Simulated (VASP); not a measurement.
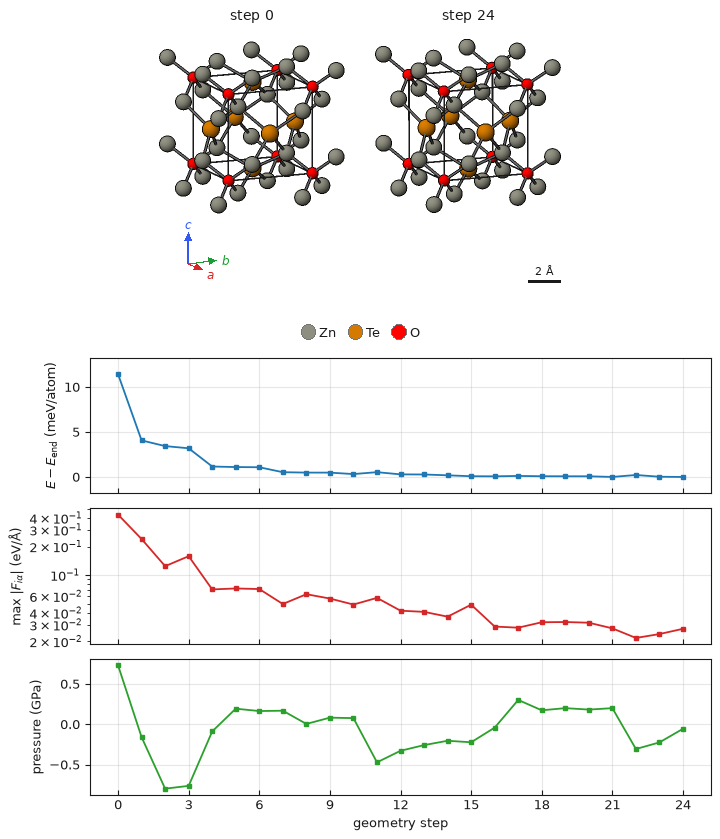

First and last geometry of a relaxation of crystalline Zn$_{4}$Te$_{3}$O (a generated structure, set up in P1), with the history of the run. A ball-and-stick model of the cell of the calculation, seen slightly off an axis.

The run lets cell and atoms move.

All numbers below come from Kohn-Sham DFT of a periodic cell, PBE, VASP PAW PBE potentials, recommended in VASP.

Input
```
SYSTEM = Zn4Te3O
ALGO     = Fast           ! electronic algorithm
EDIFF    = 1E-5           ! SCF threshold, eV
EDIFFG   = -0.03          ! ionic threshold
ENCUT    = 520            ! plane-wave cutoff, eV
GGA      = PE             ! functional
IBRION   = 2              ! ionic algorithm
ISIF     = 3              ! what is computed and relaxed
ISMEAR   = 0              ! smearing method
ISYM     = 0            
KPAR     = 2            
LASPH    = .TRUE.         ! aspherical terms in the spheres
LCHARG   = .FALSE.        ! write CHGCAR
LREAL    = Auto         
LWAVE    = .FALSE.        ! write WAVECAR
NELM     = 80             ! most SCF steps
NSW      = 110            ! ionic steps
PREC     = Normal         ! precision mode
SIGMA    = 0.15           ! smearing width, eV
```

Launched with:
```bash
cat potpaw_PBE.64/Zn/POTCAR potpaw_PBE.64/Te/POTCAR potpaw_PBE.64/O/POTCAR > POTCAR
mpirun -np 2 vasp_std > vasp.out
```

Q: What do the curves and the structures tell?

A: It converged. After 24 geometry steps the energy has fallen by 11.4 meV per atom. Largest force component: 0.43 eV/Å at the start, 0.027 eV/Å at the end. The pressure goes from 0.73 to −0.06 GPa. The atom that moves furthest relative to the cell is a Zn atom (0.077 Å along [1 −3 3]). By element the largest moves are Zn 0.077 Å, Te 0.043 Å, O 0.038 Å. The volume changes by +1.2 %, with a 5.850 → 5.793 Å (−1.0 %), b 5.844 → 5.797 Å (−0.8 %), c 5.636 → 5.806 Å (+3.0 %), α 89.7° → 90.1°, γ 90.7° → 90.1°. Near-neighbour distances that change, for instance: Te–Zn 2.753 → 2.672 Å, Te–Zn 2.591 → 2.668 Å, O–Zn 2.031 → 2.106 Å, Te–Zn 2.728 → 2.669 Å. Among the angles between lasting bonds that change: Zn–Te–Zn 97.5° → 101.6°, Te–Zn–Te 105.0° → 101.3°, Zn–Te–Zn 98.9° → 102.3°. The space group stays P1 (No. 1).

Run time: the PBE cell relaxation behind this (8 atoms in its input) needed 18 min of wall time on 2 MPI ranks of Intel Xeon Platinum 8488C (Sapphire Rapids). The host was shared, so the time is rough.

Refining the calculation:

There is a warning in the output of the VASP run above:

```
You have a (more or less) 'small supercell' and for smaller cells
it is recommended to use the reciprocal-space projection scheme!
The real-space optimization is not efficient for small cells and it
is also less accurate ...
Therefore, set LREAL=.FALSE. in the INCAR file.
```

LREAL = Auto evaluates the projectors on a real-space grid. That approximation is meant to save time in large cells, and LREAL = .FALSE. avoids its error.

The run was repeated with this line in the INCAR, all else as before:

```
LREAL = .FALSE.
```

The warning no longer appears.

|  | first run | second run |
| --- | --- | --- |
| relaxed length of the first cell vector (Å) | 5.793 | 5.789 |
| relaxed length of the second cell vector (Å) | 5.797 | 5.791 |
| relaxed length of the third cell vector (Å) | 5.806 | 5.801 |

Here the values hardly move, which could only be known by checking.

Both runs used VASP 6.6.1, the later one in a build with local bug fixes. The second took 11 min on one core of an Intel Xeon 6975P-C, on a shared host.
